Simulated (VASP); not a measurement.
## Geometry relaxation, with input and output: Re (part 4 of 5)

The same run, continued: Re (slab, 5 atoms in the cell); Kohn-Sham DFT of a periodic cell, PBE with D4, VASP PAW PBE potentials, recommended, no spin polarisation (VASP 6.6.1); cutoff 520 eV, 11×11×1 k-mesh, Gaussian smearing of 0.05 eV. The structure derives from an entry of the Crystallography Open Database. It belongs to a series of runs on one base structure; here: the (1 1 1) slab of Re, cut from the database cell, not relaxed.

Geometry of the input (Å; fractional positions):
```
2.7931  -0.0000  0.0000
-1.3965  2.4189  -0.0000
0.0000  0.0000  24.1221
Re 0.6667  0.3333  0.3109
Re 0.3333  0.6667  0.4055
Re 0.0000  0.0000  0.5000
Re 0.6667  0.3333  0.5945
Re 0.3333  0.6667  0.6891
```

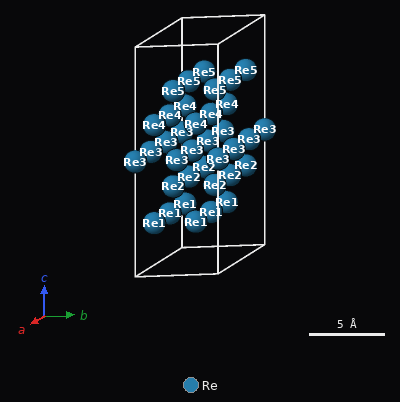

The geometry at step 7, counting from 0 (spheres-only view of the 3 × 2 repeat of the cell, with the vacuum cut short, seen slightly off an axis; atoms are numbered from 1 in the order of the input).

### Parts of OUTCAR, continued
```
 -----------------------------------------------------------------------------------
    total drift:                                0.000000     -0.000000     -0.002822

  FREE ENERGIE OF THE ION-ELECTRON SYSTEM (eV)
  ---------------------------------------------------
  free  energy   TOTEN  =       -62.3427596468 eV

  energy  without entropy=      -62.3364619836  energy(sigma->0) =      -62.33961082

--------------------------------------- Ionic step       14  -------------------------------------------

 number of electron      34.9999998 magnetization

------------------------ aborting loop because EDIFF is reached ----------------------------------------

  DFT-D4 for vdW energy calculation

  Edisp (eV):   -2.81086

  FORCE on cell =-STRESS in cart. coord.  units (eV):
  Direction    XX          YY          ZZ          XY          YZ          ZX
  --------------------------------------------------------------------------------------
  Ewald    9230.42973  9230.42973-10593.07255    -0.00000    -0.00000     0.00000
  Hartree  9534.41880  9534.41880 -9510.53797     0.00000    -0.00000    -0.00000
  E(xc)    -161.15555  -161.15555  -161.16432     0.00000    -0.00000     0.00000
  Local  -19182.12973-19182.12973 19690.95872    -0.00000     0.00000    -0.00000
  n-local   -95.33498  -104.58434  -103.21585   -17.85724     3.66544     2.93067
  augment    44.24833    44.24833    43.86609     0.00000    -0.00000     0.00000
  Kinetic   484.15866   479.54918   486.57880    -6.37253    -8.07586   -14.07882
  Fock        0.00000     0.00000     0.00000     0.00000     0.00000     0.00000
  vdW        -2.76918    -2.76919    -2.01528    -0.00000     0.00000    -0.00000
  -------------------------------------------------------------------------------------
  Total      -9.81194    -9.81194    -3.35095    -0.00000     0.00000    -0.00000
  in kB     -96.46175   -96.46175   -32.94335    -0.00000     0.00000    -0.00000
  external pressure =      -75.29 kB  Pullay stress =        0.00 kB

 VOLUME and BASIS-vectors are now :
 -----------------------------------------------------------------------------
  energy-cutoff  :      520.00
  volume of cell :      162.97
      direct lattice vectors                 reciprocal lattice vectors
     2.793071786  0.000000000  0.000000000     0.358028750  0.206707995  0.000000000
    -1.396535893  2.418871121  0.000000000     0.000000000  0.413415990  0.000000000
     0.000000000  0.000000000 24.122134253     0.000000000  0.000000000  0.041455702

 POSITION                                       TOTAL-FORCE (eV/Angst)
 -----------------------------------------------------------------------------------
      1.39654      0.80629      7.50000         0.000000     -0.000000      1.506953
     -0.00000      1.61258      9.78053        -0.000000     -0.000000     -1.547155
      0.00000      0.00000     11.98589        -0.000000      0.000000      0.020702
      1.39654      0.80629     14.26498         0.000000     -0.000000      0.005835
     -0.00000      1.61258     16.36341         0.000000     -0.000000      0.013665
 -----------------------------------------------------------------------------------
    total drift:                                0.000000     -0.000000     -0.001328

  FREE ENERGIE OF THE ION-ELECTRON SYSTEM (eV)
  ---------------------------------------------------
  free  energy   TOTEN  =       -62.3428041343 eV

  energy  without entropy=      -62.3364407997  energy(sigma->0) =      -62.33962247

--------------------------------------- Ionic step       15  -------------------------------------------

 number of electron      34.9999998 magnetization

 dipolmoment           0.000000      0.000000     -0.009141 electrons x Angstroem

 Free energy of the ion-electron system (eV)
  ---------------------------------------------------
  Ewald energy   TEWEN  =      7859.01587614
  -Hartree energ DENC   =     -9549.46282559
  -exchange      EXHF   =         0.00000000
  -V(xc)+E(xc)   XCENC  =      -230.51263117
  PAW double counting   =      3978.22291740    -3682.85655377
  entropy T*S    EENTRO =        -0.00655311
  eigenvalues    EBANDS =       -77.44152733
  Solvation  Ediel_sol  =         0.00000000
  ext. energy  EPLUGINS =         0.00000000
  ---------------------------------------------------
  free energy    TOTEN  =       -59.53316872 eV

  energy without entropy =      -59.52661562  energy(sigma->0) =      -59.52989217

 E-fermi :   0.9363     XC(G=0):  -7.1496     alpha+bet : -6.6409

 val. band max:        0.9314412682   @ k =   0.3636   0.2727   0.0000
 cond. band min:       0.9517283674   @ k =   0.2727   0.2727   0.0000
 fundamental gap:      0.0202870992
 Fermi energy:         0.9363412530

 k-point     1 :       0.0000    0.0000    0.0000
  band No.  band energies     occupation
      1      -8.6634      2.00000
      2      -7.6306      2.00000
      3      -6.3346      2.00000
      4      -5.6660      2.00000
      5      -5.6149      2.00000
      6      -1.5534      2.00000
      7      -1.1131      2.00000
      8      -1.1097      2.00000
      9      -1.1097      2.00000
     10      -0.8927      2.00000
     11      -0.8927      2.00000
     12      -0.7774      2.00000
     13      -0.7774      2.00000
     14      -0.7720      2.00000
     15      -0.4946      2.00000
     16      -0.3504      2.00000
     17      -0.3504      2.00000
     18      -0.1548      2.00000
     19      -0.1548      2.00000
     20       0.8530      1.98157
     21       1.5529      0.00000

 k-point     2 :       0.0909    0.0000    0.0000
  band No.  band energies     occupation
      1      -8.3455      2.00000
      2      -7.3241      2.00000
      3      -6.0246      2.00000
      4      -5.3473      2.00000
      5      -5.2907      2.00000
      6      -1.9170      2.00000
      7      -1.5557      2.00000
      8      -1.4189      2.00000
      9      -1.2097      2.00000
     10      -0.9670      2.00000
     11      -0.8499      2.00000
     12      -0.7740      2.00000
     13      -0.7200      2.00000
     14      -0.5029      2.00000
     15      -0.3952      2.00000
     16      -0.3011      2.00000
     17      -0.1937      2.00000
     18      -0.1425      2.00000
     19       0.1178      2.00000
     20       0.4705      2.00000
     21       0.9676      0.37724

 k-point     3 :       0.1818   -0.0000    0.0000
  band No.  band energies     occupation
      1      -7.4764      2.00000
      2      -6.5209      2.00000
      3      -5.2681      2.00000
      4      -4.5864      2.00000
      5      -4.4429      2.00000
      6      -2.6755      2.00000
      7      -2.2648      2.00000
      8      -2.0226      2.00000
      9      -1.9219      2.00000
     10      -1.3679      2.00000
     11      -0.9866      2.00000
     12      -0.7513      2.00000
     13      -0.4617      2.00000
     14      -0.4523      2.00000
     15      -0.0707      2.00000
     16      -0.0652      2.00000
     17       0.0681      2.00000
     18       0.1642      2.00000
     19       0.3351      2.00000
     20       0.5128      2.00000
     21       0.9033      1.64982

 k-point     4 :       0.2727   -0.0000    0.0000
  band No.  band energies     occupation
      1      -6.3621      2.00000
      2      -5.6356      2.00000
      3      -4.7889      2.00000
      4      -4.1734      2.00000
      5      -3.7086      2.00000
      6      -3.4886      2.00000
      7      -2.8918      2.00000
      8      -2.3998      2.00000
      9      -1.9975      2.00000
     10      -1.5498      2.00000
     11      -0.8586      2.00000
     12      -0.7871      2.00000
     13      -0.6373      2.00000
     14      -0.5203      2.00000
     15      -0.4437      2.00000
     16      -0.2307      2.00000
     17       0.1568      2.00000
     18       0.9053      1.61970
     19       1.2975      0.00000
     20       1.4297      0.00000
     21       1.6814      0.00000

 k-point     5 :       0.3636    0.0000    0.0000
  band No.  band energies     occupation
      1      -5.6231      2.00000
      2      -5.2430      2.00000
      3      -4.9119      2.00000
      4      -4.3579      2.00000
      5      -4.1540      2.00000
      6      -3.8337      2.00000
      7      -3.4226      2.00000
      8      -2.4728      2.00000
      9      -1.6995      2.00000
     10      -1.0504      2.00000
     11      -0.9422      2.00000
     12      -0.8096      2.00000
     13      -0.7009      2.00000
     14      -0.0206      2.00000
     15      -0.0075      2.00000
     16       0.4470      2.00000
     17       0.8201      1.99899
     18       1.3141      0.00000
     19       2.5097      0.00000
     20       2.5380      0.00000
     21       2.9014      0.00000

 [... the levels of 10 k-points are left out ...]

 k-point    16 :       0.3636    0.2727    0.0000
  band No.  band energies     occupation
      1      -4.1911      2.00000
      2      -3.9133      2.00000
      3      -3.6196      2.00000
      4      -3.5122      2.00000
      5      -3.2746      2.00000
      6      -3.1236      2.00000
      7      -2.8638      2.00000
      8      -2.7538      2.00000
      9      -2.5069      2.00000
     10      -1.6517      2.00000
     11      -1.4673      2.00000
     12      -1.1796      2.00000
     13      -0.7570      2.00000
     14      -0.6280      2.00000
     15      -0.3102      2.00000
     16      -0.2058      2.00000
     17       0.9314      1.11023
     18       1.2842      0.00000
     19       1.7336      0.00000
     20       2.2257      0.00000
     21       2.8498      0.00000

------------------------ aborting loop because EDIFF is reached ----------------------------------------

 vacuum level on the upper side and lower side of the slab       (xc-potential included)        -0.235         0.003

  DFT-D4 for vdW energy calculation

  Edisp (eV):   -2.80972

  FORCE on cell =-STRESS in cart. coord.  units (eV):
  Direction    XX          YY          ZZ          XY          YZ          ZX
  --------------------------------------------------------------------------------------
  Ewald    9221.58330  9221.58330-10584.15062    -0.00000    -0.00000     0.00000
  Hartree  9525.59020  9525.59020 -9501.70865     0.00000    -0.00000    -0.00000
  E(xc)    -161.13997  -161.13997  -161.13896     0.00000     0.00000    -0.00000
  Local  -19164.45916-19164.45916 19673.17115    -0.00000     0.00000    -0.00000
  n-local   -95.36024  -104.59294  -103.27616   -17.86551     3.66531     2.94127
  augment    44.24814    44.24814    43.87150     0.00000     0.00000     0.00000
  Kinetic   484.12083   479.47999   486.54208    -6.33742    -8.07718   -14.11806
  Fock        0.00000     0.00000     0.00000     0.00000     0.00000     0.00000
  vdW        -2.76819    -2.76819    -2.01476    -0.00000     0.00000    -0.00000
  -------------------------------------------------------------------------------------
  Total      -9.87044    -9.87044    -3.45301    -0.00000     0.00000    -0.00000
  in kB     -97.03685   -97.03685   -33.94676    -0.00000     0.00000    -0.00000
  external pressure =      -76.01 kB  Pullay stress =        0.00 kB

 VOLUME and BASIS-vectors are now :
 -----------------------------------------------------------------------------
  energy-cutoff  :      520.00
  volume of cell :      162.97
      direct lattice vectors                 reciprocal lattice vectors
     2.793071786  0.000000000  0.000000000     0.358028750  0.206707995  0.000000000
    -1.396535893  2.418871121  0.000000000     0.000000000  0.413415990  0.000000000
     0.000000000  0.000000000 24.122134253     0.000000000  0.000000000  0.041455702

 POSITION                                       TOTAL-FORCE (eV/Angst)
 -----------------------------------------------------------------------------------
      1.39654      0.80629      7.50000         0.000000      0.000000      1.510483
     -0.00000      1.61258      9.78053         0.000000      0.000000     -1.529892
      0.00000      0.00000     11.98836        -0.000000     -0.000000      0.011207
      1.39654      0.80629     14.26876         0.000000     -0.000000      0.003281
     -0.00000      1.61258     16.36774        -0.000000     -0.000000      0.004921
 -----------------------------------------------------------------------------------
    total drift:                                0.000000     -0.000000     -0.000076

  FREE ENERGIE OF THE ION-ELECTRON SYSTEM (eV)
  ---------------------------------------------------
  free  energy   TOTEN  =       -62.3428927988 eV

  energy  without entropy=      -62.3363396912  energy(sigma->0) =      -62.33961625

 reached required accuracy - stopping structural energy minimisation

 vacuum level on the upper side and lower side of the slab         5.818         6.061
```

### CONTCAR
```
Re
   1.00000000000000
     2.7930717857000000    0.0000000000000000    0.0000000000000000
    -1.3965358928000000    2.4188711210000000    0.0000000000000000
     0.0000000000000000    0.0000000000000000   24.1221342531999987
  Re
     5
Selective dynamics
Direct
     0.6666666667000030    0.3333333332999970    0.3109177620999972   F   F   F
     0.3333333332999970    0.6666666667000030    0.4054588811000031   F   F   F
     0.0000000000000000    0.0000000000000000    0.4969856853324421   T   T   T
     0.6666666667000030    0.3333333332999970    0.5915215758978353   T   T   T
     0.3333333332999970    0.6666666667000030    0.6785360491786180   T   T   T

  0.00000000E+00  0.00000000E+00  0.00000000E+00
  0.00000000E+00  0.00000000E+00  0.00000000E+00
  0.00000000E+00  0.00000000E+00  0.00000000E+00
  0.00000000E+00  0.00000000E+00  0.00000000E+00
  0.00000000E+00  0.00000000E+00  0.00000000E+00
```

### Trajectory as extended XYZ (Å, eV, eV/Å), 15 frames, from step=0 to step=14
```
5
Lattice="2.7931 0.0000 0.0000 -1.3965 2.4189 0.0000 0.0000 0.0000 24.1221" Properties=species:S:1:pos:R:3:forces:R:3 step=0 energy=-62.16374
Re    1.3965    0.8063    7.5000    0.0000   0.0000   1.6605
Re    0.0000    1.6126    9.7805    0.0000   0.0000  -1.2105
Re    0.0000    0.0000   12.0611    0.0000   0.0000  -0.0097
Re    1.3965    0.8063   14.3416    0.0000   0.0000   1.2264
Re    0.0000    1.6126   16.6221    0.0000   0.0000  -1.6667
5
Lattice="2.7931 0.0000 0.0000 -1.3965 2.4189 0.0000 0.0000 0.0000 24.1221" Properties=species:S:1:pos:R:3:forces:R:3 step=1 energy=-62.29717
Re    1.3965    0.8063    7.5000    0.0000   0.0000   1.6413
Re    0.0000    1.6126    9.7805    0.0000   0.0000  -1.0726
Re   -1.3965    2.4189   12.0606    0.0000   0.0000  -0.0484
Re    1.3965    0.8063   14.4008    0.0000   0.0000   0.0405
Re    0.0000    1.6126   16.5417    0.0000   0.0000  -0.5608
5
Lattice="2.7931 0.0000 0.0000 -1.3965 2.4189 0.0000 0.0000 0.0000 24.1221" Properties=species:S:1:pos:R:3:forces:R:3 step=2 energy=-62.30243
Re    1.3965    0.8063    7.5000    0.0000   0.0000   1.6477
Re    0.0000    1.6126    9.7805    0.0000   0.0000  -1.0415
Re    0.0000    0.0000   12.0605    0.0000   0.0000  -0.0629
Re    1.3965    0.8063   14.4144    0.0000   0.0000  -0.3265
Re    0.0000    1.6126   16.5232    0.0000   0.0000  -0.2167
5
Lattice="2.7931 0.0000 0.0000 -1.3965 2.4189 0.0000 0.0000 0.0000 24.1221" Properties=species:S:1:pos:R:3:forces:R:3 step=3 energy=-62.30242
Re    1.3965    0.8063    7.5000    0.0000   0.0000   1.6477
Re    0.0000    1.6126    9.7805    0.0000   0.0000  -1.0446
Re    0.0000    0.0000   12.0605    0.0000   0.0000  -0.0609
Re    1.3965    0.8063   14.4129    0.0000   0.0000  -0.2863
Re    0.0000    1.6126   16.5252    0.0000   0.0000  -0.2558
5
Lattice="2.7931 0.0000 0.0000 -1.3965 2.4189 0.0000 0.0000 0.0000 24.1221" Properties=species:S:1:pos:R:3:forces:R:3 step=4 energy=-62.30965
Re    1.3965    0.8063    7.5000    0.0000   0.0000   1.6339
Re    0.0000    1.6126    9.7805    0.0000   0.0000  -1.0728
Re   -1.3965    2.4189   12.0574    0.0000   0.0000  -0.0911
Re    1.3965    0.8063   14.3996    0.0000   0.0000  -0.2443
Re    0.0000    1.6126   16.5109    0.0000   0.0000  -0.2258
5
Lattice="2.7931 0.0000 0.0000 -1.3965 2.4189 0.0000 0.0000 0.0000 24.1221" Properties=species:S:1:pos:R:3:forces:R:3 step=5 energy=-62.32603
Re    1.3965    0.8063    7.5000    0.0000   0.0000   1.5998
Re    0.0000    1.6126    9.7805    0.0000   0.0000  -1.1639
Re    0.0000    0.0000   12.0482    0.0000   0.0000  -0.1811
Re    1.3965    0.8063   14.3597    0.0000   0.0000  -0.1180
Re    0.0000    1.6126   16.4679    0.0000   0.0000  -0.1368
5
Lattice="2.7931 0.0000 0.0000 -1.3965 2.4189 0.0000 0.0000 0.0000 24.1221" Properties=species:S:1:pos:R:3:forces:R:3 step=6 energy=-62.33544
Re    1.3965    0.8063    7.5000    0.0000   0.0000   1.6018
Re    0.0000    1.6126    9.7805    0.0000   0.0000  -1.3567
Re   -1.3965    2.4189   12.0298    0.0000   0.0000  -0.4107
Re    1.3965    0.8063   14.2800    0.0000   0.0000   0.1481
Re    0.0000    1.6126   16.3820    0.0000   0.0000   0.0175
5
Lattice="2.7931 0.0000 0.0000 -1.3965 2.4189 0.0000 0.0000 0.0000 24.1221" Properties=species:S:1:pos:R:3:forces:R:3 step=7 energy=-62.34102
Re    1.3965    0.8063    7.5000    0.0000   0.0000   1.5521
Re    0.0000    1.6126    9.7805    0.0000   0.0000  -1.4594
Re    0.0000    0.0000   12.0054    0.0000   0.0000  -0.2027
Re    1.3965    0.8063   14.2689    0.0000   0.0000   0.0202
Re    0.0000    1.6126   16.3631    0.0000   0.0000   0.0897
5
Lattice="2.7931 0.0000 0.0000 -1.3965 2.4189 0.0000 0.0000 0.0000 24.1221" Properties=species:S:1:pos:R:3:forces:R:3 step=8 energy=-62.34188
Re    1.3965    0.8063    7.5000    0.0000   0.0000   1.5227
Re    0.0000    1.6126    9.7805    0.0000   0.0000  -1.5263
Re   -1.3965    2.4189   11.9919    0.0000   0.0000  -0.0798
Re    1.3965    0.8063   14.2628    0.0000   0.0000  -0.0491
Re    0.0000    1.6126   16.3526    0.0000   0.0000   0.1326
5
Lattice="2.7931 0.0000 0.0000 -1.3965 2.4189 0.0000 0.0000 0.0000 24.1221" Properties=species:S:1:pos:R:3:forces:R:3 step=9 energy=-62.34265
Re    1.3965    0.8063    7.5000    0.0000   0.0000   1.5145
Re    0.0000    1.6126    9.7805    0.0000   0.0000  -1.5466
Re    0.0000    0.0000   11.9877    0.0000   0.0000  -0.0262
Re    1.3965    0.8063   14.2602    0.0000   0.0000   0.0495
Re    0.0000    1.6126   16.3600    0.0000   0.0000   0.0089
5
Lattice="2.7931 0.0000 0.0000 -1.3965 2.4189 0.0000 0.0000 0.0000 24.1221" Properties=species:S:1:pos:R:3:forces:R:3 step=10 energy=-62.34265
Re    1.3965    0.8063    7.5000    0.0000   0.0000   1.5142
Re    0.0000    1.6126    9.7805    0.0000   0.0000  -1.5490
Re    0.0000    0.0000   11.9876    0.0000   0.0000  -0.0232
Re    1.3965    0.8063   14.2601    0.0000   0.0000   0.0526
Re    0.0000    1.6126   16.3602    0.0000   0.0000   0.0054
5
Lattice="2.7931 0.0000 0.0000 -1.3965 2.4189 0.0000 0.0000 0.0000 24.1221" Properties=species:S:1:pos:R:3:forces:R:3 step=11 energy=-62.34276
Re    1.3965    0.8063    7.5000    0.0000   0.0000   1.5075
Re    0.0000    1.6126    9.7805    0.0000   0.0000  -1.5522
Re    0.0000    0.0000   11.9858    0.0000   0.0000   0.0100
Re    1.3965    0.8063   14.2627    0.0000   0.0000   0.0209
Re    0.0000    1.6126   16.3615    0.0000   0.0000   0.0138
5
Lattice="2.7931 0.0000 0.0000 -1.3965 2.4189 0.0000 0.0000 0.0000 24.1221" Properties=species:S:1:pos:R:3:forces:R:3 step=12 energy=-62.34276
Re    1.3965    0.8063    7.5000    0.0000   0.0000   1.5060
Re    0.0000    1.6126    9.7805    0.0000   0.0000  -1.5534
Re    0.0000    0.0000   11.9851    0.0000   0.0000   0.0247
Re    1.3965    0.8063   14.2637    0.0000   0.0000   0.0059
Re    0.0000    1.6126   16.3620    0.0000   0.0000   0.0168
5
Lattice="2.7931 0.0000 0.0000 -1.3965 2.4189 0.0000 0.0000 0.0000 24.1221" Properties=species:S:1:pos:R:3:forces:R:3 step=13 energy=-62.34280
Re    1.3965    0.8063    7.5000    0.0000   0.0000   1.5070
Re    0.0000    1.6126    9.7805    0.0000   0.0000  -1.5472
Re    0.0000    0.0000   11.9859    0.0000   0.0000   0.0207
Re    1.3965    0.8063   14.2650    0.0000   0.0000   0.0058
Re    0.0000    1.6126   16.3634    0.0000   0.0000   0.0137
5
Lattice="2.7931 0.0000 0.0000 -1.3965 2.4189 0.0000 0.0000 0.0000 24.1221" Properties=species:S:1:pos:R:3:forces:R:3 step=14 energy=-62.34289
Re    1.3965    0.8063    7.5000    0.0000   0.0000   1.5105
Re    0.0000    1.6126    9.7805    0.0000   0.0000  -1.5299
Re    0.0000    0.0000   11.9884    0.0000   0.0000   0.0112
Re    1.3965    0.8063   14.2688    0.0000   0.0000   0.0033
Re    0.0000    1.6126   16.3677    0.0000   0.0000   0.0049
```

The PBE+D4 relaxation behind this (5 atoms in its input) took 21 min of wall time on one MPI rank of Intel Xeon Platinum 8488C (Sapphire Rapids). The command was `mpirun -np 1 vasp_std > vasp.out`. The host was shared, so the time is rough.

In VASP's log, the TOTEN of an electronic step leaves out the dispersion correction, which the final TOTEN includes.

A closer look at the VASP input:

The output of the VASP run above holds a warning:

```
Your highest band is occupied at some k-points! Unless you are
performing a calculation for an insulator or semiconductor, without
unoccupied bands, you have included TOO FEW BANDS!! Please increase
the parameter NBANDS in file INCAR to ensure that the highest band
is unoccupied at all k-points. It is always recommended to include
a few unoccupied bands to accelerate the convergence of
molecular-dynamics runs (even for insulators or semiconductors),
since the presence of unoccupied bands improves wavefunction
prediction and helps to suppress 'band-crossings'.
```

With 21 bands the highest one wasn't always empty. A run without an empty band can't tell whether further states should be occupied, and if they should, its results are off.

The run was repeated with this line in the INCAR, all else as before:

```
NBANDS = 30
```

The warning no longer appears.

|  | first run | second run |
| --- | --- | --- |
| energy per atom, σ → 0 (eV) | -12.4679 | -12.4679 |
| pressure (GPa) | -7.60 | -7.52 |

Here the values hardly move, which could only be known by checking.

Both runs used VASP 6.6.1, the later one in a build with local bug fixes. The second took 20 min on one core of an Intel Xeon Platinum 8375C, on a shared host.
